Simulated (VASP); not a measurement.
# Geometry relaxation of Nb3B5 (part 2 of 4)

Continued. System: Nb3B5 (P1, 8 atoms in the cell). Method: Kohn-Sham DFT of a periodic cell, PBE, VASP PAW PBE potentials, recommended, no spin polarisation (VASP 6.6.1); cutoff 520 eV, 8×8×3 k-mesh, Gaussian smearing of 0.15 eV. The structure was built on a prototype by a generator; it need not be a known phase.

Geometry of the input (Å; fractional positions):
```
3.1307  -0.0206  0.0327
-1.5832  2.7302  -0.0244
0.1011  -0.0286  9.4989
Nb 0.9914  0.0797  0.1563
Nb 0.0148  0.0230  0.8217
Nb 0.0092  0.0119  0.4976
B  0.2987  0.6764  0.0092
B  0.3240  0.6996  0.3309
B  0.7068  0.3656  0.3109
B  0.3600  0.6999  0.6529
B  0.6308  0.3401  0.6881
```

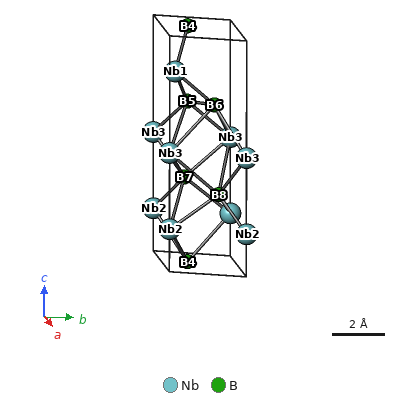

Figure 1. The starting structure (ball-and-stick view of the cell of the calculation, set on other vectors, seen slightly off an axis; atoms are numbered from 1 in the order of the input). An atom can appear more than once, as a periodic image.

OSZICAR, continued:
```
RMM:   6    -0.693471358605E+02   -0.36171E-04   -0.48872E-04  8884   0.121E-01    0.122E-02
RMM:   7    -0.693515192697E+02   -0.43834E-02   -0.33551E-04  7380   0.722E-02    0.355E-02
RMM:   8    -0.693861227814E+02   -0.34604E-01   -0.33704E-01  6404   0.880E-02    0.306E-02
RMM:   9    -0.693940131987E+02   -0.78904E-02   -0.79565E-02  5566   0.624E-02    0.286E-02
RMM:  10    -0.693965011780E+02   -0.24880E-02   -0.25025E-02  5254   0.481E-02    0.285E-02
RMM:  11    -0.693974421223E+02   -0.94094E-03   -0.95763E-03  5053   0.406E-02    0.281E-02
RMM:  12    -0.693978910845E+02   -0.44896E-03   -0.45735E-03  4658   0.331E-02    0.287E-02
RMM:  13    -0.693980774391E+02   -0.18635E-03   -0.19429E-03  4610   0.300E-02    0.283E-02
RMM:  14    -0.693981754745E+02   -0.98035E-04   -0.10296E-03  4383   0.260E-02    0.280E-02
RMM:  15    -0.693982167150E+02   -0.41240E-04   -0.48168E-04  4387   0.276E-02    0.257E-02
RMM:  16    -0.693982411730E+02   -0.24458E-04   -0.27794E-04  4423   0.266E-02    0.252E-02
RMM:  17    -0.693982879438E+02   -0.46771E-04   -0.31577E-04  8432   0.833E-02    0.372E-02
RMM:  18    -0.693983074125E+02   -0.19469E-04   -0.12776E-04  5684   0.338E-02    0.427E-02
RMM:  19    -0.693983105455E+02   -0.31330E-05   -0.55312E-05  4124   0.262E-02
   9 F= -.69398311E+02 E0= -.69386964E+02  d E =-.128924E-01
       N       E                     dE             d eps       ncg     rms          rms(c)
DAV:   1    -0.694033335739E+02   -0.50262E-02   -0.63690E-01  6928   0.684E+00    0.453E-01
RMM:   2    -0.694024060732E+02    0.92750E-03   -0.37873E-02  8352   0.180E+00    0.193E-01
RMM:   3    -0.694026393268E+02   -0.23325E-03   -0.94724E-03  9223   0.870E-01    0.907E-02
RMM:   4    -0.694026716936E+02   -0.32367E-04   -0.27331E-03  9257   0.393E-01    0.602E-02
RMM:   5    -0.694026896898E+02   -0.17996E-04   -0.85413E-04  9242   0.261E-01    0.271E-02
RMM:   6    -0.694027364319E+02   -0.46742E-04   -0.48530E-04  9595   0.126E-01    0.157E-02
RMM:   7    -0.694027527764E+02   -0.16345E-04   -0.20264E-04  7950   0.709E-02    0.124E-02
RMM:   8    -0.694027662204E+02   -0.13444E-04   -0.11550E-04  6798   0.522E-02    0.616E-03
RMM:   9    -0.694027740530E+02   -0.78326E-05   -0.69478E-05  6013   0.431E-02
  10 F= -.69402774E+02 E0= -.69391486E+02  d E =-.446351E-02
       N       E                     dE             d eps       ncg     rms          rms(c)
DAV:   1    -0.694036756194E+02   -0.90940E-03   -0.10763E-01  7832   0.281E+00    0.193E-01
RMM:   2    -0.694033358386E+02    0.33978E-03   -0.66551E-03  8615   0.750E-01    0.743E-02
RMM:   3    -0.694034044664E+02   -0.68628E-04   -0.19171E-03  9205   0.368E-01    0.373E-02
RMM:   4    -0.694034161624E+02   -0.11696E-04   -0.49290E-04  9410   0.163E-01    0.277E-02
RMM:   5    -0.694034199901E+02   -0.38277E-05   -0.16935E-04  9058   0.106E-01    0.109E-02
RMM:   6    -0.694034296553E+02   -0.96652E-05   -0.94751E-05  6804   0.544E-02
  11 F= -.69403430E+02 E0= -.69392163E+02  d E =-.511911E-02
       N       E                     dE             d eps       ncg     rms          rms(c)
DAV:   1    -0.694035256692E+02   -0.10568E-03   -0.18957E-02  7864   0.118E+00    0.768E-02
RMM:   2    -0.694034775826E+02    0.48087E-04   -0.11809E-03  8748   0.312E-01    0.297E-02
RMM:   3    -0.694034932121E+02   -0.15629E-04   -0.34518E-04  9079   0.153E-01    0.161E-02
RMM:   4    -0.694034980940E+02   -0.48820E-05   -0.10293E-04  7612   0.700E-02    0.132E-02
RMM:   5    -0.694035010731E+02   -0.29790E-05   -0.39458E-05  4964   0.482E-02
  12 F= -.69403501E+02 E0= -.69392245E+02  d E =-.519053E-02
       N       E                     dE             d eps       ncg     rms          rms(c)
DAV:   1    -0.694081558874E+02   -0.46578E-02   -0.41928E-01  6840   0.570E+00    0.508E-01
RMM:   2    -0.694049355839E+02    0.32203E-02   -0.24924E-02  8534   0.154E+00    0.192E-01
RMM:   3    -0.694047824970E+02    0.15309E-03   -0.90148E-03  9199   0.770E-01    0.914E-02
RMM:   4    -0.694047683642E+02    0.14133E-04   -0.21157E-03  9299   0.323E-01    0.700E-02
RMM:   5    -0.694047214738E+02    0.46890E-04   -0.66782E-04  9149   0.212E-01    0.244E-02
RMM:   6    -0.694047423799E+02   -0.20906E-04   -0.37232E-04  9400   0.108E-01    0.108E-02
RMM:   7    -0.694047554497E+02   -0.13070E-04   -0.18153E-04  7344   0.643E-02    0.951E-03
RMM:   8    -0.694047629832E+02   -0.75335E-05   -0.99064E-05  5907   0.494E-02
  13 F= -.69404763E+02 E0= -.69393625E+02  d E =-.126191E-02
       N       E                     dE             d eps       ncg     rms          rms(c)
DAV:   1    -0.694048803599E+02   -0.12491E-03   -0.84401E-03  8072   0.803E-01    0.726E-02
RMM:   2    -0.694048090079E+02    0.71352E-04   -0.50736E-04  8140   0.222E-01    0.275E-02
RMM:   3    -0.694048070229E+02    0.19851E-05   -0.19572E-04  8456   0.110E-01    0.136E-02
RMM:   4    -0.694048064020E+02    0.62092E-06   -0.41263E-05  4792   0.489E-02
  14 F= -.69404806E+02 E0= -.69393635E+02  d E =-.130533E-02
       N       E                     dE             d eps       ncg     rms          rms(c)
DAV:   1    -0.694053136143E+02   -0.50659E-03   -0.13404E-01  7032   0.308E+00    0.204E-01
RMM:   2    -0.694050434197E+02    0.27019E-03   -0.81876E-03  7992   0.820E-01    0.805E-02
RMM:   3    -0.694050952987E+02   -0.51879E-04   -0.21731E-03  9170   0.404E-01    0.364E-02
RMM:   4    -0.694051219121E+02   -0.26613E-04   -0.58615E-04  9236   0.170E-01    0.274E-02
RMM:   5    -0.694051252246E+02   -0.33125E-05   -0.15847E-04  8820   0.113E-01    0.117E-02
RMM:   6    -0.694051344070E+02   -0.91824E-05   -0.84041E-05  6101   0.544E-02
  15 F= -.69405134E+02 E0= -.69394003E+02  d E =-.328005E-03
```

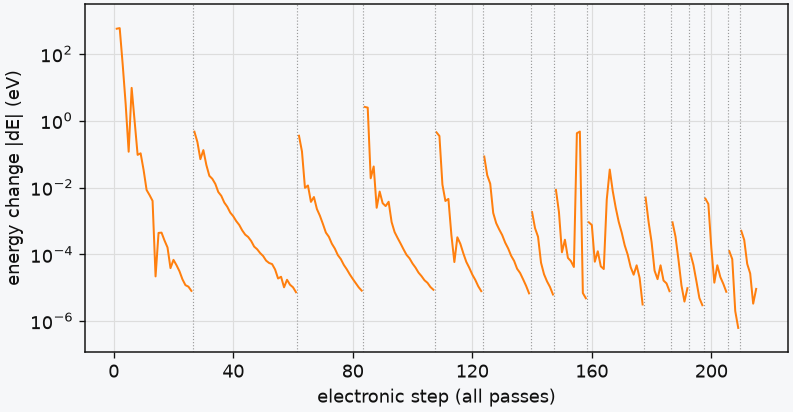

Figure 2. Convergence of the self-consistent field: energy change |dE| against the electronic step. Each stretch between dotted lines is the SCF of one geometry step of a relaxation. The 15 ionic steps take 4 to 35 electronic steps each. The density is held fixed in the first few steps, and dE rises again when its update begins.

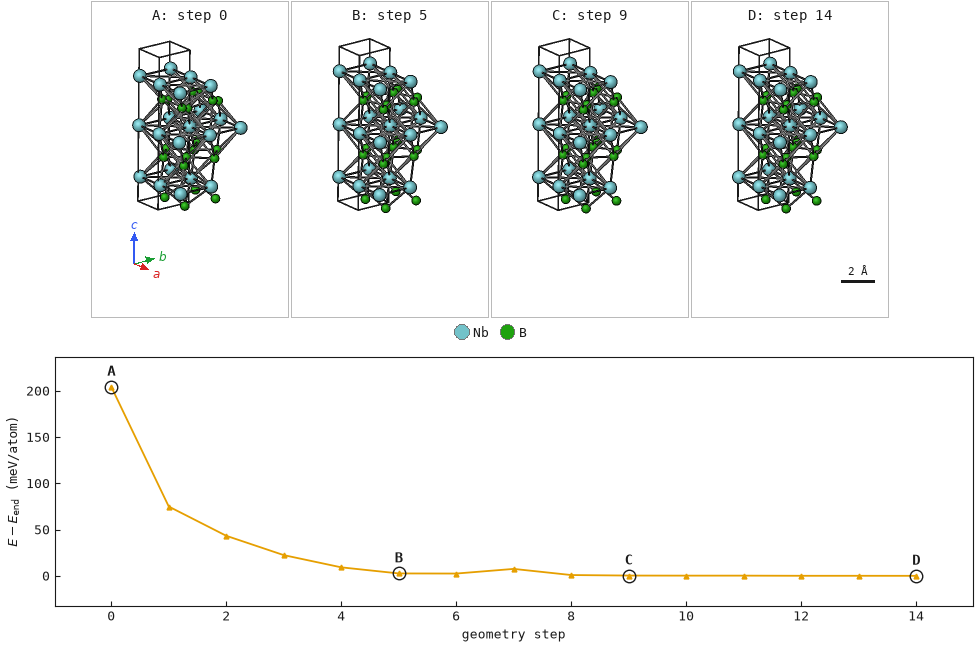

Figure 3. Frames of the relaxation (ball-and-stick view of the cell of the calculation, repeated 2 × 2 × 1, seen slightly off an axis) above the curves, on which the letters mark them (steps are counted from 0).

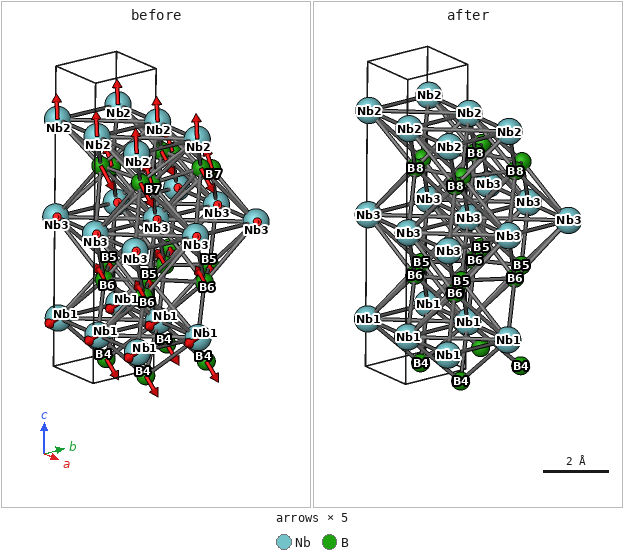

Figure 4. Before (left) and after (right) the relaxation, at one scale (ball-and-stick view of the cell of the calculation, repeated 2 × 2 × 1, seen slightly off an axis). The red arrows give the displacements (without the part carried along by the change of the cell), magnified 5 times. After 14 geometry steps the energy has fallen by 204 meV per atom. The largest force component goes from 4.1 to 0.022 eV/Å. B8 moves most relative to the cell: 0.18 Å. Largest moves by element: B 0.18 Å, Nb 0.18 Å. Cell: a 3.131 → 3.122 Å (−0.3 %), b 3.156 → 3.122 Å (−1.1 %), c 9.499 → 9.620 Å (+1.3 %), α 90.9° → 90.0°, β 88.8° → 90.0°, γ 120.5° → 120.0°. Volume +0.4 %. Distances before and after: Nb2–B8 2.076 → 2.407 Å, Nb1–B6 2.118 → 2.408 Å, Nb2–B4 2.608 → 2.356 Å, Nb1–B4 2.147 → 2.355 Å. Among the angles that change: Nb2–B4–Nb2 75.1° → 82.9°, Nb2–B4–Nb2 75.5° → 82.9°, Nb1–B4–Nb2 140.5° → 135.0°. The space group (tolerance 0.01 Å) goes from P1 (No. 1) to P-6m2 (No. 187). (Atoms are counted from 1 in the order of the input.)

Parts of OUTCAR:
```
PREC = Normal
   ENCUT = 520
   EDIFF = 1E-5
   ISMEAR = 0
   LREAL = Auto
   LASPH = True
   NELM = 80
   ISIF = 3
   GGA = PE
   IBRION = 2
   NSW = 110
   EDIFFG = -0.03
   ISYM = 0

 ion  position               nearest neighbor table
   1  0.991  0.080  0.156-   6 2.12   4 2.15   4 2.36   5 2.36   4 2.37   5 2.44   6 2.46   6 2.46
                             5 2.58
   2  0.015  0.023  0.822-   8 2.08   8 2.25   8 2.32   7 2.40   7 2.40   7 2.45   4 2.50   4 2.51
                             4 2.61
   3  0.009  0.012  0.498-   7 2.27   5 2.31   7 2.36   7 2.38   5 2.46   5 2.46   8 2.49   6 2.49
                             6 2.55   6 2.57   8 2.58
   4  0.299  0.676  0.009-   1 2.15   1 2.36   1 2.37   2 2.50   2 2.51   2 2.61
   5  0.324  0.700  0.331-   6 1.68   6 1.83   6 1.96   3 2.31   1 2.36   1 2.44   3 2.46   3 2.46
                             1 2.58
   6  0.707  0.366  0.311-   5 1.68   5 1.83   5 1.96   1 2.12   1 2.46   1 2.46   3 2.49   3 2.55
                             3 2.57
   7  0.360  0.700  0.653-   8 1.77   8 1.78   8 1.99   3 2.27   3 2.36   3 2.38   2 2.40   2 2.40
                             2 2.45
   8  0.631  0.340  0.688-   7 1.77   7 1.78   7 1.99   2 2.08   2 2.25   2 2.32   3 2.49   3 2.58

IMPORTANT INFORMATION: All symmetrisations will be switched off!
NOSYMM: (Re-)initialisation of all symmetry stuff for point group C_1.

----------------------------------------------------------------------------------------

                                     Primitive cell

  volume of cell :      80.8703

  direct lattice vectors                    reciprocal lattice vectors
     3.130690770 -0.020615760  0.032728760     0.320672503  0.185928784 -0.002853185
    -1.583199160  2.730179120 -0.024377560     0.002409918  0.367683466  0.001080566
     0.101086030 -0.028578240  9.498855050    -0.001098708  0.000302985  0.105288450

  length of vectors
     3.130929715  3.156103907  9.499435897     0.370686535  0.367692951  0.105294618

  position of ions in fractional coordinates (direct lattice)
     0.991397610  0.079703750  0.156274100
     0.014815510  0.022999180  0.821705490
     0.009165250  0.011930360  0.497639700
     0.298673330  0.676375290  0.009183700
     0.324046170  0.699609720  0.330905070
     0.706751360  0.365626680  0.310911560
     0.359992550  0.699935540  0.652925560
     0.630763300  0.340097680  0.688067920

  ion indices of the primitive-cell ions
   primitive index   ion index
                 1           1
                 2           2
                 3           3
                 4           4
                 5           5
                 6           6
                 7           7
                 8           8

----------------------------------------------------------------------------------------

 KPOINTS: regular mesh

Automatic generation of k-mesh.
 Grid dimensions read from file:
 generate k-points for:    8    8    3

 Generating k-lattice:

  Cartesian coordinates                     Fractional coordinates (reciprocal lattice)
     0.040084063  0.023241098 -0.000356648     0.125000000  0.000000000  0.000000000
     0.000301240  0.045960433  0.000135071    -0.000000000  0.125000000 -0.000000000
    -0.000366236  0.000100995  0.035096150     0.000000000 -0.000000000  0.333333333

  Length of vectors
     0.046335817  0.045961619  0.035098206

  Shift w.r.t. Gamma in fractional coordinates (k-lattice)
     0.000000000  0.000000000  0.000000000

 Subroutine IBZKPT returns following result:
 ===========================================

 Found     98 irreducible k-points:

 Following reciprocal coordinates:
            Coordinates               Weight
  0.000000  0.000000  0.000000      1.000000
  0.125000  0.000000  0.000000      2.000000
  0.250000  0.000000  0.000000      2.000000
  0.375000  0.000000  0.000000      2.000000
  0.500000  0.000000  0.000000      1.000000
 -0.000000  0.125000 -0.000000      2.000000
  0.125000  0.125000 -0.000000      2.000000
  0.250000  0.125000  0.000000      2.000000
  0.375000  0.125000  0.000000      2.000000
  0.500000  0.125000  0.000000      2.000000
 -0.375000  0.125000 -0.000000      2.000000
 -0.250000  0.125000  0.000000      2.000000
 -0.125000  0.125000  0.000000      2.000000
 -0.000000  0.250000 -0.000000      2.000000
  0.125000  0.250000 -0.000000      2.000000
  0.250000  0.250000 -0.000000      2.000000
  0.375000  0.250000  0.000000      2.000000
  0.500000  0.250000  0.000000      2.000000
 -0.375000  0.250000 -0.000000      2.000000
 -0.250000  0.250000  0.000000      2.000000
 -0.125000  0.250000 -0.000000      2.000000
 -0.000000  0.375000 -0.000000      2.000000
  0.125000  0.375000 -0.000000      2.000000
  0.250000  0.375000 -0.000000      2.000000
 [... further k-points ...]
   k-points           NKPTS =     98   k-points in BZ     NKDIM =     98   number of bands    NBANDS=     32
   number of dos      NEDOS =    301   number of ions     NIONS =      8
   total plane-waves  NPLWV =  17496
   dimension x,y,z NGX =    18 NGY =   18 NGZ =   54
   dimension x,y,z NGXF=    36 NGYF=   36 NGZF=  108
   ions per type =               3   5
   NGX,Y,Z   is equivalent  to a cutoff of   9.56,  9.48,  9.45 a.u.
   NGXF,Y,Z  is equivalent  to a cutoff of  19.12, 18.96, 18.90 a.u.
 SYSTEM =  unknown system
   PREC   = normal    normal or accurate (medium, high low for compatibility)
   ISTART =      0    job   : 0-new  1-cont  2-samecut
   ICHARG =      2    charge: 1-file 2-atom 10-const
   ISPIN  =      1    spin polarized calculation?
   LNONCOLLINEAR =      F non collinear calculations
   LSORBIT =      F    spin-orbit coupling
   LASPH  =      T    aspherical Exc in radial PAW
   ENCUT  =  520.0 eV  38.22 Ry    6.18 a.u.   5.82  5.87 17.66*2*pi/ulx,y,z
   NELM   =     80;   NELMIN=  2; NELMDL= -5     # of ELM steps
   EDIFF  = 0.1E-04   stopping-criterion for ELM
   LREAL  =      T    real-space projection
   EDIFFG = -.3E-01   stopping-criterion for IOM
   NSW    =    110    number of steps for IOM
   IBRION =      2    ionic relax: 0-MD 1-quasi-New 2-CG
   NFREE  =      1    steps in history (QN), initial steepest desc. (CG)
   ISIF   =      3    stress and relaxation
   ISYM   =      0    0-nonsym 1-usesym 2-fastsym
   POTIM  = 0.5000    time-step for ionic-motion
   TEBEG  =    0.0;   TEEND  =   0.0 temperature during run
   PSTRESS=    0.0 pullay stress
   NELECT =      54.0000    total number of electrons
   NUPDOWN=      -1.0000    fix difference up-down
   EMIN   =  10.00;   EMAX   =-10.00  energy-range for DOS
   EFERMI =   0.00;   METHOD = LEGACY
   ISMEAR =     0;   SIGMA  =   0.15  broadening in eV -4-tet -1-fermi 0-gaus
   EFERMI_NEDOS =   21; number of points for ismear=-14 and -15
   IALGO  =     68    algorithm
   IMIX   =      4    mixing-type and parameters
     AMIX     =   0.40;   BMIX     =  1.00
     AMIX_MAG =   1.60;   BMIX_MAG =  1.00
  volume/ion in A,a.u.               =      10.11        68.22
  Fermi-wavevector in a.u.,A,eV,Ry     =   1.430902  2.704012 27.857645  2.047479
  Thomas-Fermi vector in A             =   2.550696
   LORBIT       =      0    0 simple, 1 ext, 2 COOP (PROOUT), +10 PAW based schemes
   GGA     = PE    functional components
   LHFCALC =     F    Hartree Fock is set to
   AEXX    =    0.0000 exact exchange contribution
   IVDW    =     0    specifies the selected vdW correction
   LEPSILON=     F    determine dielectric tensor
   LRPA    =     F    only Hartree local field effects (RPA)
 conjugate gradient relaxation of ions
 non-spin polarized calculation
 RMM-DIIS sequential band-by-band and
 Gauss-broadening in eV      SIGMA  =   0.15
  energy-cutoff  :      520.00
  volume of cell :       80.87
 maximum number of plane-waves:      2195
   NGX = 11   NGY = 11   NGZ = 35

--------------------------------------- Ionic step        1  -------------------------------------------

 number of electron      54.0000000 magnetization

 Free energy of the ion-electron system (eV)
  ---------------------------------------------------
  ext. energy  EPLUGINS =         0.00000000
  ---------------------------------------------------
  free energy    TOTEN  =       -67.76990633 eV

  energy without entropy =      -67.74596597  energy(sigma->0) =      -67.75793615

------------------------ aborting loop because EDIFF is reached ----------------------------------------
```

(Continued in part 3 of 4.)

Time and hardware: the PBE cell relaxation behind this (8 atoms in its input) needed 17 min of wall time on 2 MPI ranks of Intel Xeon Platinum 8488C (Sapphire Rapids). Command: `mpirun -np 2 vasp_std > vasp.out`. The host was shared, so the time is rough.

A closer look at the VASP input:

The output of the VASP run above holds a warning:

```
You have a (more or less) 'small supercell' and for smaller cells
it is recommended to use the reciprocal-space projection scheme!
The real-space optimization is not efficient for small cells and it
is also less accurate ...
Therefore, set LREAL=.FALSE. in the INCAR file.
```

LREAL = Auto evaluates the projectors on a real-space grid. That approximation is meant to save time in large cells, and LREAL = .FALSE. avoids its error.

The run was repeated with this line in the INCAR, all else as before:

```
LREAL = .FALSE.
```

The warning no longer appears.

|  | first run | second run |
| --- | --- | --- |
| energy per atom, σ → 0 (eV) | -8.6743 | -8.6741 |
| relaxed length of the first cell vector (Å) | 3.122 | 3.123 |
| relaxed length of the third cell vector (Å) | 9.620 | 9.622 |

Here the values hardly move, which could only be known by checking.

Both runs used VASP 6.6.1, the later one in a build with local bug fixes. The second took 16 min on one core of an Intel Xeon 6975P-C, on a shared host.
